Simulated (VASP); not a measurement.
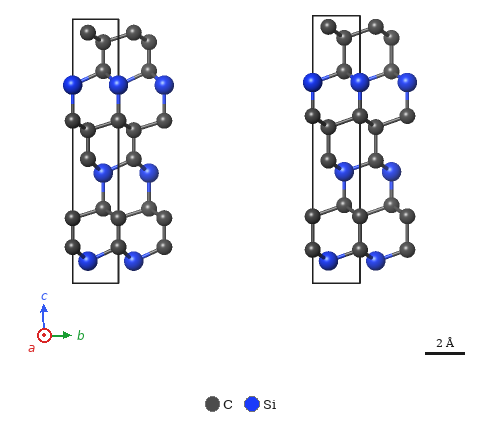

Two geometries of solid SiC3 (a generated structure, set up in R3m), drawn at one scale. One is the start of a relaxation, the other its converged end. The picture is a ball-and-stick view of the conventional cell (3 times the calculation's cell), repeated 1 × 2 × 1 with one cell outlined, seen along the a axis. Lengths and directions refer to the drawn axes.

All numbers below come from VASP, Kohn-Sham DFT of a periodic cell, LDA, VASP PAW LDA potentials, recommended. (plane-wave cutoff 300 eV; k-point mesh 5 × 5 × 5; occupations gaussian; smearing width 0.02 eV; no spin polarisation)

Which geometry has the lower energy?

Answer. The left one is the relaxed one. The run lets cell and atoms move. Over 12 geometry steps the energy falls by 1.001 eV per cell of the calculation. The largest force component goes from 3.2 to 0.0021 eV/Å. Pressure: −16.91 GPa at the start and −0.03 GPa at the end. The atom that moves furthest relative to the cell is a C atom (0.17 Å along +c). By element the largest moves are C 0.17 Å, Si 0.01 Å. The drawn cell changes as follows: a = b 2.854 → 2.763 Å (−3.2 %), c 13.981 → 13.790 Å (−1.4 %); the volume changes by −7.5 %. Among the contacts that change: C–C 1.748 → 1.508 Å, C–Si 1.748 → 1.857 Å, C–C 1.748 → 1.671 Å, C–Si 1.748 → 1.757 Å. Among the angles between lasting bonds that change: Si–C–Si 109.5° → 103.7°, C–Si–C 109.5° → 103.7°, C–Si–C 109.5° → 114.8°. The space group stays R3m (No. 160).

The LDA cell relaxation behind this (4 atoms in its input) took 18 s on one MPI rank of Intel Xeon Platinum 8259CL (Skylake/Cascade Lake). The command was `mpirun -np 1 vasp_std > vasp.out`. The host was shared with other jobs, which can slow a run.

Follow-up:

There is a fault in the input of the VASP run above. ENCUT = 300 eV lies below the default cutoff (ENMAX) of the C potential. An incomplete basis shows most in the stress, where it acts as a false pressure (Pulay stress), and so also in a relaxed cell. The usual choice for stresses is about 1.3 times the largest ENMAX.

The run was repeated with this line in the INCAR, all else as before:

```
ENCUT = 520
```

|  | first run | second run |
| --- | --- | --- |
| relaxed volume per atom (Å³) | 7.60 | 7.90 |
| relaxed length of the first cell vector (Å) | 2.763 | 2.804 |
| relaxed length of the third cell vector (Å) | 4.866 | 4.917 |
| gap on the k mesh (eV) | 1.32 | 1.44 |

With the change the relaxed volume per atom grows by 0.30 Å³ (3.9 %) and the gap rises by 0.12 eV. As far as this setting goes, the second run's values are the better ones. The other settings and the input cell are as before, and weren't tested. The table's cell vectors are those of the input file, which needn't be the axes named or drawn above.

Both runs used VASP 6.6.1, the later one in a build with local bug fixes that don't change this comparison. The second took 23 s on one core of an Intel Xeon 6975P-C, on a shared host.
